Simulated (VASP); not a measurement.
## Workfunction calculation of Nb

System: Nb (slab, 3 atoms in the cell).
Method: Kohn-Sham DFT of a periodic cell, PBE, VASP PAW PBE potentials, recommended, no spin polarisation (VASP 6.6.1).

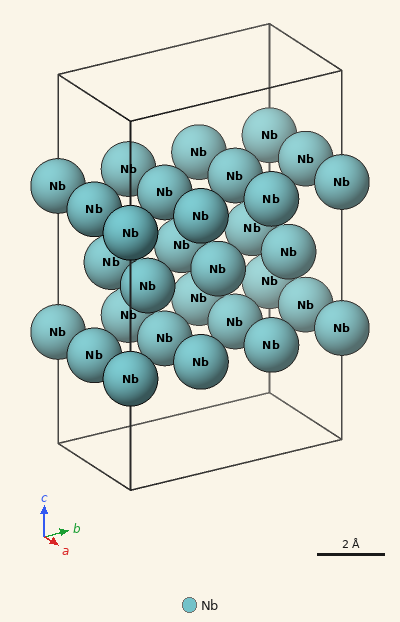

The structure as given in the input (spheres-only view of the 2 × 3 repeat of the cell, with the vacuum cut short, seen slightly off an axis).

Key numbers:

```csv
quantity,value
outcome,converged
electrons treated,39
free energy,−28.6541 eV
Fermi energy,0.169 eV
gap on the k-point mesh,none (metallic)
"largest force (length of the vector), held atoms and coordinates included",0.012 eV/Å
hardware,"1 thread of AMD EPYC (Zen 4), 64 GiB of memory available, shared host"
wall time,60 s
peak memory,0.15 GiB
```

INCAR:
```
PREC = Accurate
ENCUT = 240
EDIFF = 1E-6
ISMEAR = 1
SIGMA = 0.1
LREAL = False
LASPH = True
NELM = 80
ALGO = Normal
ISIF = 2
LWAVE = False
LCHARG = True
LDIPOL = True
IDIPOL = 3
DIPOL = 0.5 0.5 0.500
GGA = PE
LELF = True
LVHAR = True
LVACPOTAV = True
```

KPOINTS:
```
Automatic mesh
0
Gamma
  12 12 1
```

POSCAR:
```
Nb                                      
1.0
    2.8655568500      0.0000000000      0.0000000000
   -0.9551856200      2.7016728600      0.0000000000
    0.0000000000      0.0000000000     24.1867782300
  Nb            
     3
Selective dynamics
Direct
     0.0000000000000000    0.0000000000000000    0.4032641599999991   F   F   F
     0.5000000000000000    0.5000000000000000    0.4980703706517127   T   T   T
     0.0000000000000000    0.0000000000000000    0.5927624004078609   T   T   T
```

Command:
```bash
mpirun -np 1 vasp_std > vasp.out
```

OSZICAR:
```
N       E                     dE             d eps       ncg     rms          rms(c)
DAV:   1     0.191664577754E+03    0.19166E+03   -0.17967E+04  3192   0.866E+02
DAV:   2    -0.272703874166E+01   -0.19439E+03   -0.19240E+03  2470   0.323E+02
DAV:   3    -0.300608350681E+02   -0.27334E+02   -0.26987E+02  3659   0.746E+01
DAV:   4    -0.315370918989E+02   -0.14763E+01   -0.14612E+01  3005   0.191E+01
DAV:   5    -0.316334428664E+02   -0.96351E-01   -0.92088E-01  3104   0.404E+00    0.164E+01
DAV:   6    -0.307991740123E+02    0.83427E+00   -0.38896E+01  3183   0.317E+01    0.841E+00
DAV:   7    -0.308868127334E+02   -0.87639E-01   -0.67292E+01  3161   0.260E+01    0.727E+00
DAV:   8    -0.286291682396E+02    0.22576E+01   -0.15423E+01  3101   0.150E+01    0.169E+00
DAV:   9    -0.286720950402E+02   -0.42927E-01   -0.93727E-01  3273   0.472E+00    0.121E+00
DAV:  10    -0.287042809446E+02   -0.32186E-01   -0.13051E+00  3236   0.462E+00    0.137E+00
DAV:  11    -0.286539099613E+02    0.50371E-01   -0.50613E-01  3127   0.342E+00    0.374E-01
DAV:  12    -0.286532195626E+02    0.69040E-03   -0.25571E-02  2974   0.119E+00    0.210E-01
DAV:  13    -0.286530935946E+02    0.12597E-03   -0.47790E-03  2956   0.516E-01    0.867E-02
DAV:  14    -0.286532547752E+02   -0.16118E-03   -0.61443E-04  2992   0.157E-01    0.407E-02
DAV:  15    -0.286534680049E+02   -0.21323E-03   -0.31329E-04  3157   0.970E-02    0.200E-02
DAV:  16    -0.286537064223E+02   -0.23842E-03   -0.15081E-04  2702   0.484E-02    0.126E-02
DAV:  17    -0.286538597749E+02   -0.15335E-03   -0.61633E-05  2578   0.266E-02    0.101E-02
DAV:  18    -0.286539910866E+02   -0.13131E-03   -0.21147E-05  2650   0.273E-02    0.315E-03
DAV:  19    -0.286540333591E+02   -0.42272E-04   -0.27422E-06  1830   0.922E-03    0.233E-03
DAV:  20    -0.286540641652E+02   -0.30806E-04   -0.18605E-06  1661   0.646E-03    0.118E-03
DAV:  21    -0.286540708381E+02   -0.66729E-05   -0.44658E-07  1570   0.462E-03    0.728E-04
DAV:  22    -0.286540750143E+02   -0.41762E-05   -0.10812E-07  1451   0.306E-03    0.417E-04
DAV:  23    -0.286540770898E+02   -0.20755E-05   -0.60951E-08  1430   0.172E-03    0.184E-04
DAV:  24    -0.286540773676E+02   -0.27780E-06   -0.27139E-08  1367   0.130E-03
   1 F= -.28654077E+02 E0= -.28654391E+02  d E =0.940774E-03
```

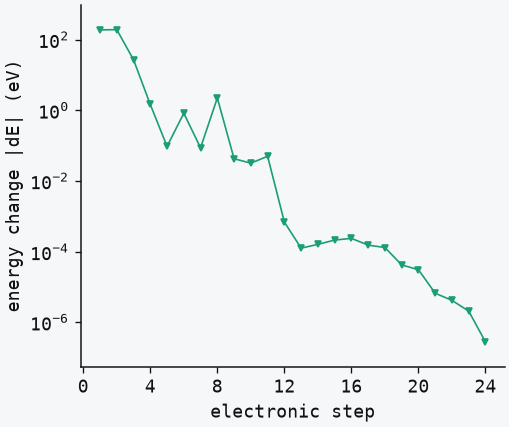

Convergence of the self-consistent field: energy change |dE| against the electronic step. It takes 24 electronic steps. The density is held fixed in the first few steps, and dE rises again when its update begins.

Parts of OUTCAR:
```
PREC = Accurate
   ENCUT = 240
   EDIFF = 1E-6
   ISMEAR = 1
   LREAL = False
   LASPH = True
   NELM = 80
   ISIF = 2
   GGA = PE

 ion  position               nearest neighbor table
   1  0.000  0.000  0.403-   2 2.83   2 2.83
   2  0.500  0.500  0.498-   3 2.83   3 2.83   1 2.83   1 2.83
   3  0.000  0.000  0.593-   2 2.83   2 2.83

  LATTYP: Found a base centered orthorhombic cell.
 ALAT       =     3.3088599969
 B/A-ratio  =     1.4142135723
 C/A-ratio  =     7.3097013028

  Lattice vectors:

 A1 = (   2.8655568500,   0.0000000000,   0.0000000000)
 A2 = (  -0.9551856200,   2.7016728600,   0.0000000000)
 A3 = (   0.0000000000,   0.0000000000,  24.1867782300)

Analysis of symmetry for initial positions (statically):
=====================================================================
 Subroutine PRICEL returns:
 Original cell was already a primitive cell.

 Routine SETGRP: Setting up the symmetry group for a
 base centered orthorhombic supercell.

 Subroutine GETGRP returns: Found  4 space group operations
 (whereof  4 operations were pure point group operations)
 out of a pool of  8 trial point group operations.

The static configuration has the point symmetry C_2v.

Analysis of symmetry for dynamics (positions and initial velocities):
=====================================================================
 Subroutine PRICEL returns:
 Original cell was already a primitive cell.

 Routine SETGRP: Setting up the symmetry group for a
 base centered orthorhombic supercell.

 Subroutine GETGRP returns: Found  4 space group operations
 (whereof  4 operations were pure point group operations)
 out of a pool of  8 trial point group operations.

The dynamic configuration has the point symmetry C_2v.

Analysis of constrained symmetry for selective dynamics:
=====================================================================
 Subroutine PRICEL returns:
 Original cell was already a primitive cell.

 Routine SETGRP: Setting up the symmetry group for a
 base centered orthorhombic supercell.

 Subroutine GETGRP returns: Found  4 space group operations
 (whereof  4 operations were pure point group operations)
 out of a pool of  8 trial point group operations.

The constrained configuration has the point symmetry C_2v.

 Subroutine INISYM returns: Found  4 space group operations
 (whereof  4 operations are pure point group operations),
 and found     1 'primitive' translations

----------------------------------------------------------------------------------------

                                     Primitive cell

  volume of cell :     187.2491

  direct lattice vectors                    reciprocal lattice vectors
     2.865556850  0.000000000  0.000000000     0.348972312  0.123380347  0.000000000
    -0.955185620  2.701672860  0.000000000     0.000000000  0.370141039  0.000000000
     0.000000000  0.000000000 24.186778230     0.000000000  0.000000000  0.041344903

  length of vectors
     2.865556850  2.865556806 24.186778230     0.370141034  0.370141039  0.041344903

  position of ions in fractional coordinates (direct lattice)
     0.000000000  0.000000000  0.403264160
     0.500000000  0.500000000  0.498070371
     0.000000000  0.000000000  0.592762400

  ion indices of the primitive-cell ions
   primitive index   ion index
                 1           1
                 2           2
                 3           3

----------------------------------------------------------------------------------------

 KPOINTS: Automatic mesh

Automatic generation of k-mesh.
 Grid dimensions read from file:
 generate k-points for:   12   12    1

 Generating k-lattice:

  Cartesian coordinates                     Fractional coordinates (reciprocal lattice)
     0.029081026  0.010281696  0.000000000     0.083333333  0.000000000  0.000000000
     0.000000000  0.030845087  0.000000000     0.000000000  0.083333333  0.000000000
     0.000000000  0.000000000  0.041344903     0.000000000  0.000000000  1.000000000

  Length of vectors
     0.030845086  0.030845087  0.041344903

  Shift w.r.t. Gamma in fractional coordinates (k-lattice)
     0.000000000  0.000000000  0.000000000

 Subroutine IBZKPT returns following result:
 ===========================================

 Found     43 irreducible k-points:

 Following reciprocal coordinates:
            Coordinates               Weight
  0.000000  0.000000  0.000000      1.000000
  0.083333  0.000000  0.000000      4.000000
  0.166667 -0.000000  0.000000      4.000000
  0.250000  0.000000  0.000000      4.000000
  0.333333  0.000000  0.000000      4.000000
  0.416667  0.000000  0.000000      4.000000
  0.500000  0.000000  0.000000      2.000000
  0.083333  0.083333  0.000000      2.000000
  0.166667  0.083333  0.000000      4.000000
  0.250000  0.083333  0.000000      4.000000
  0.333333  0.083333  0.000000      4.000000
  0.416667  0.083333  0.000000      4.000000
  0.500000  0.083333  0.000000      4.000000
 -0.416667  0.083333  0.000000      4.000000
 -0.333333  0.083333  0.000000      4.000000
 -0.250000  0.083333  0.000000      4.000000
 -0.166667  0.083333  0.000000      4.000000
 -0.083333  0.083333  0.000000      2.000000
  0.166667  0.166667  0.000000      2.000000
  0.250000  0.166667  0.000000      4.000000
  0.333333  0.166667  0.000000      4.000000
  0.416667  0.166667  0.000000      4.000000
  0.500000  0.166667  0.000000      4.000000
 -0.416667  0.166667  0.000000      4.000000
 [... further k-points ...]
   k-points           NKPTS =     43   k-points in BZ     NKDIM =     43   number of bands    NBANDS=     23
   number of dos      NEDOS =    301   number of ions     NIONS =      3
   total plane-waves  NPLWV =  24696
   dimension x,y,z NGX =    14 NGY =   14 NGZ =  126
   dimension x,y,z NGXF=    28 NGYF=   28 NGZF=  252
   ions per type =               3
   NGX,Y,Z   is equivalent  to a cutoff of   8.12,  8.12,  8.66 a.u.
   NGXF,Y,Z  is equivalent  to a cutoff of  16.24, 16.24, 17.32 a.u.
 SYSTEM =  unknown system
   PREC   = accura    normal or accurate (medium, high low for compatibility)
   ISTART =      0    job   : 0-new  1-cont  2-samecut
   ICHARG =      2    charge: 1-file 2-atom 10-const
   ISPIN  =      1    spin polarized calculation?
   LNONCOLLINEAR =      F non collinear calculations
   LSORBIT =      F    spin-orbit coupling
   LASPH  =      T    aspherical Exc in radial PAW
   ENCUT  =  240.0 eV  17.64 Ry    4.20 a.u.   3.62  3.62 30.55*2*pi/ulx,y,z
   NELM   =     80;   NELMIN=  2; NELMDL= -5     # of ELM steps
   EDIFF  = 0.1E-05   stopping-criterion for ELM
   LREAL  =      F    real-space projection
   EDIFFG = 0.1E-04   stopping-criterion for IOM
   NSW    =      0    number of steps for IOM
   IBRION =     -1    ionic relax: 0-MD 1-quasi-New 2-CG
   NFREE  =      0    steps in history (QN), initial steepest desc. (CG)
   ISIF   =      2    stress and relaxation
   ISYM   =      2    0-nonsym 1-usesym 2-fastsym
   POTIM  = 0.5000    time-step for ionic-motion
   TEBEG  =    0.0;   TEEND  =   0.0 temperature during run
   PSTRESS=    0.0 pullay stress
   NELECT =      39.0000    total number of electrons
   NUPDOWN=      -1.0000    fix difference up-down
   EMIN   =  10.00;   EMAX   =-10.00  energy-range for DOS
   EFERMI =   0.00;   METHOD = LEGACY
   ISMEAR =     1;   SIGMA  =   0.10  broadening in eV -4-tet -1-fermi 0-gaus
   EFERMI_NEDOS =   21; number of points for ismear=-14 and -15
   IALGO  =     38    algorithm
   IMIX   =      4    mixing-type and parameters
     AMIX     =   0.40;   BMIX     =  1.00
     AMIX_MAG =   1.60;   BMIX_MAG =  1.00
  volume/ion in A,a.u.               =      62.42       421.21
  Fermi-wavevector in a.u.,A,eV,Ry     =   0.970413  1.833814 12.812615  0.941701
  Thomas-Fermi vector in A             =   2.100546
   LORBIT       =      0    0 simple, 1 ext, 2 COOP (PROOUT), +10 PAW based schemes
   GGA     = PE    functional components
   LHFCALC =     F    Hartree Fock is set to
   AEXX    =    0.0000 exact exchange contribution
   IVDW    =     0    specifies the selected vdW correction
   LEPSILON=     F    determine dielectric tensor
   LRPA    =     F    only Hartree local field effects (RPA)
 non-spin polarized calculation
 Methfessel and Paxton  Order N= 1 SIGMA  =   0.10
  energy-cutoff  :      240.00
  volume of cell :      187.25
 maximum number of plane-waves:      1610
   NGX =  7   NGY =  7   NGZ = 61

 dipolmoment           0.000000      0.000000      0.019028 electrons x Angstroem

 number of electron      39.0000016 magnetization

 dipolmoment           0.000000      0.000000     -0.000113 electrons x Angstroem

 Free energy of the ion-electron system (eV)
  ---------------------------------------------------
  ext. energy  EPLUGINS =         0.00000000
  ---------------------------------------------------
  free energy    TOTEN  =       -28.65407737 eV

  energy without entropy =      -28.65501814  energy(sigma->0) =      -28.65439096

 E-fermi :   0.1692     XC(G=0):  -4.5557

 val. band max:        0.1302240874   @ k =  -0.3333   0.1667   0.0000
 cond. band min:       0.1693396939   @ k =  -0.4167   0.2500   0.0000
 fundamental gap:      0.0391156066
 Fermi energy:         0.1692198223

 k-point     1 :       0.0000    0.0000    0.0000
  band No.  band energies     occupation
      1     -54.5983      2.00000
      2     -54.5689      2.00000
      3     -54.2609      2.00000
      4     -31.1096      2.00000
      5     -30.7282      2.00000
      6     -30.2578      2.00000
      7     -30.1788      2.00000
      8     -30.0565      2.00000
      9     -29.9767      2.00000
     10     -29.9763      2.00000
     11     -29.8128      2.00000
     12     -29.7452      2.00000
     13      -5.1419      2.00000
     14      -3.9178      2.00000
     15      -3.5586      2.00000
     16      -1.5048      2.00000
     17      -0.8623      2.00000
     18      -0.3850      2.00000
     19      -0.0197      2.02249
     20       0.0772      2.02942
     21       0.4542     -0.00042
     22       0.8728     -0.00000
     23       1.6593     -0.00000

 k-point     2 :       0.0833    0.0000    0.0000
  band No.  band energies     occupation
      1     -54.5889      2.00000
      2     -54.5610      2.00000
      3     -54.2549      2.00000
      4     -31.0903      2.00000
      5     -30.7327      2.00000
      6     -30.2857      2.00000
      7     -30.2476      2.00000
      8     -30.0320      2.00000
      9     -30.0120      2.00000
     10     -30.0060      2.00000
     11     -29.8512      2.00000
     12     -29.7710      2.00000
     13      -4.9428      2.00000
     14      -3.7134      2.00000
     15      -3.3516      2.00000
     16      -1.4569      2.00000
     17      -0.8347      2.00000
     18      -0.4660      2.00000
     19      -0.0695      2.00377
     20       0.1279      1.63781
     21       0.3424     -0.03439
     22       0.9799     -0.00000
     23       1.2793     -0.00000

 k-point     3 :       0.1667   -0.0000    0.0000
  band No.  band energies     occupation
      1     -54.5628      2.00000
      2     -54.5395      2.00000
      3     -54.2385      2.00000
      4     -31.0374      2.00000
      5     -30.7540      2.00000
      6     -30.4115      2.00000
      7     -30.3962      2.00000
      8     -30.0863      2.00000
      9     -30.0714      2.00000
     10     -30.0022      2.00000
     11     -29.9820      2.00000
     12     -29.7917      2.00000
     13      -4.4099      2.00000
     14      -3.2238      2.00000
     15      -2.8336      2.00000
     16      -1.3747      2.00000
     17      -0.7493      2.00000
     18      -0.6903      2.00000
     19      -0.3151      2.00000
     20      -0.1857      2.00001
     21       0.5241     -0.00001
     22       0.7863     -0.00000
     23       1.3104     -0.00000

 k-point     4 :       0.2500    0.0000    0.0000
  band No.  band energies     occupation
      1     -54.5258      2.00000
      2     -54.5095      2.00000
      3     -54.2158      2.00000
      4     -30.9785      2.00000
      5     -30.8120      2.00000
      6     -30.6089      2.00000
      7     -30.5934      2.00000
      8     -30.2023      2.00000
      9     -30.1418      2.00000
     10     -30.0750      2.00000
     11     -29.9851      2.00000
     12     -29.8001      2.00000
     13      -3.7140      2.00000
     14      -2.8341      2.00000
     15      -2.3664      2.00000
     16      -1.2904      2.00000
     17      -0.9650      2.00000
     18      -0.5225      2.00000
     19      -0.3918      2.00000
     20      -0.3862      2.00000
     21      -0.1863      2.00001
     22       1.6465     -0.00000
     23       1.7984     -0.00000

 k-point     5 :       0.3333    0.0000    0.0000
  band No.  band energies     occupation
      1     -54.4882      2.00000
      2     -54.4794      2.00000
      3     -54.1936      2.00000
      4     -31.0112      2.00000
      5     -30.9172      2.00000
      6     -30.8079      2.00000
      7     -30.6956      2.00000
      8     -30.3145      2.00000
      9     -30.2129      2.00000
     10     -30.0981      2.00000
     11     -29.9800      2.00000
     12     -29.8042      2.00000
     13      -3.2457      2.00000
     14      -2.8805      2.00000
     15      -2.3169      2.00000
     16      -1.2647      2.00000
     17      -1.2237      2.00000
     18      -0.7992      2.00000
     19      -0.5125      2.00000
     20       0.0560      2.06790
     21       0.5542     -0.00000
     22       2.2919      0.00000
     23       2.6826      0.00000

 [... the levels of 18 k-points are left out ...]

 k-point    24 :      -0.4167    0.1667    0.0000
  band No.  band energies     occupation
      1     -54.4508      2.00000
      2     -54.4401      2.00000
      3     -54.1518      2.00000
      4     -31.0322      2.00000
      5     -30.9352      2.00000
      6     -30.8870      2.00000
      7     -30.7151      2.00000
      8     -30.4354      2.00000
      9     -30.3252      2.00000
     10     -30.2546      2.00000
     11     -30.0343      2.00000
     12     -29.9640      2.00000
     13      -2.6354      2.00000
     14      -2.5122      2.00000
     15      -1.5200      2.00000
     16      -1.3663      2.00000
     17      -1.2711      2.00000
     18      -0.8673      2.00000
     19      -0.6995      2.00000
     20      -0.2766      2.00000
     21      -0.1273      2.00023
     22       1.6484     -0.00000
     23       1.9094     -0.00000

 [... further k-points ...]

------------------------ aborting loop because EDIFF is reached ----------------------------------------

  FORCE on cell =-STRESS in cart. coord.  units (eV):
  Direction    XX          YY          ZZ          XY          YZ          ZX
  --------------------------------------------------------------------------------------
  -------------------------------------------------------------------------------------
  Total       -8.8601326     -8.2925502     -5.4030851      0.8026823      0.0000000      0.0000000
  in kB      -75.8107847    -70.9543261    -46.2309250      6.8680661      0.0000000      0.0000000
  external PRESSURE =     -64.3320119 kB  Pullay stress =       0.0000000 kB

 VOLUME and BASIS-vectors are now :
 -----------------------------------------------------------------------------
  energy-cutoff  :      240.00
  volume of cell :      187.25
      direct lattice vectors                 reciprocal lattice vectors
     2.865556850  0.000000000  0.000000000     0.348972312  0.123380347  0.000000000
    -0.955185620  2.701672860  0.000000000     0.000000000  0.370141039  0.000000000
     0.000000000  0.000000000 24.186778230     0.000000000  0.000000000  0.041344903

 POSITION                                       TOTAL-FORCE (eV/Angst)
 -----------------------------------------------------------------------------------
      0.00000      0.00000      9.75366         0.000000      0.000000      0.005555
      0.95519      1.35084     12.04672        -0.000000      0.000000     -0.012123
      0.00000      0.00000     14.33701         0.000000      0.000000      0.006568
 -----------------------------------------------------------------------------------
    total drift:                                0.000000      0.000000     -0.000058

  FREE ENERGIE OF THE ION-ELECTRON SYSTEM (eV)
  ---------------------------------------------------
  free  energy   TOTEN  =       -28.6540773676 eV

  energy  without entropy=      -28.6550181415  energy(sigma->0) =      -28.65439096

 vacuum level on the upper side and lower side of the slab         4.764         4.767
```

CONTCAR:
```
Nb
   1.00000000000000
     2.8655568499999999    0.0000000000000000    0.0000000000000000
    -0.9551856200000000    2.7016728600000000    0.0000000000000000
     0.0000000000000000    0.0000000000000000   24.1867782300000016
  Nb
     3
Selective dynamics
Direct
     0.0000000000000000    0.0000000000000000    0.4032641599999991   F   F   F
     0.5000000000000000    0.5000000000000000    0.4980703706517104   T   T   T
     0.0000000000000000    0.0000000000000000    0.5927624004078638   T   T   T

  0.00000000E+00  0.00000000E+00  0.00000000E+00
  0.00000000E+00  0.00000000E+00  0.00000000E+00
  0.00000000E+00  0.00000000E+00  0.00000000E+00
```

A closer look at the VASP input:

A setting needs another look in the VASP run above. ENCUT = 240 eV lies below the default cutoff (ENMAX) of the Nb_sv potential. An incomplete basis shows most in the stress, where it acts as a false pressure (Pulay stress), and so also in a relaxed cell. The usual choice for stresses is about 1.3 times the largest ENMAX.

So the calculation was run again with this line in the INCAR, and nothing else changed:

```
ENCUT = 390
```

|  | first run | second run |
| --- | --- | --- |
| pressure (GPa) | -6.43 | -2.47 |
| largest force on an atom, counting any that are held fixed (eV/Å) | 0.012 | 0.108 |

With the change the pressure rises by 3.96 GPa and the largest force rises by 0.096 eV/Å. As far as this setting goes, the second run's values are the better ones. The other settings and the input cell are as before, and weren't tested.

Both runs used VASP 6.6.1, the later one in a build with local bug fixes that don't change this comparison. The second took 156 s on one core of an Intel Xeon Platinum 8375C, on a shared host.
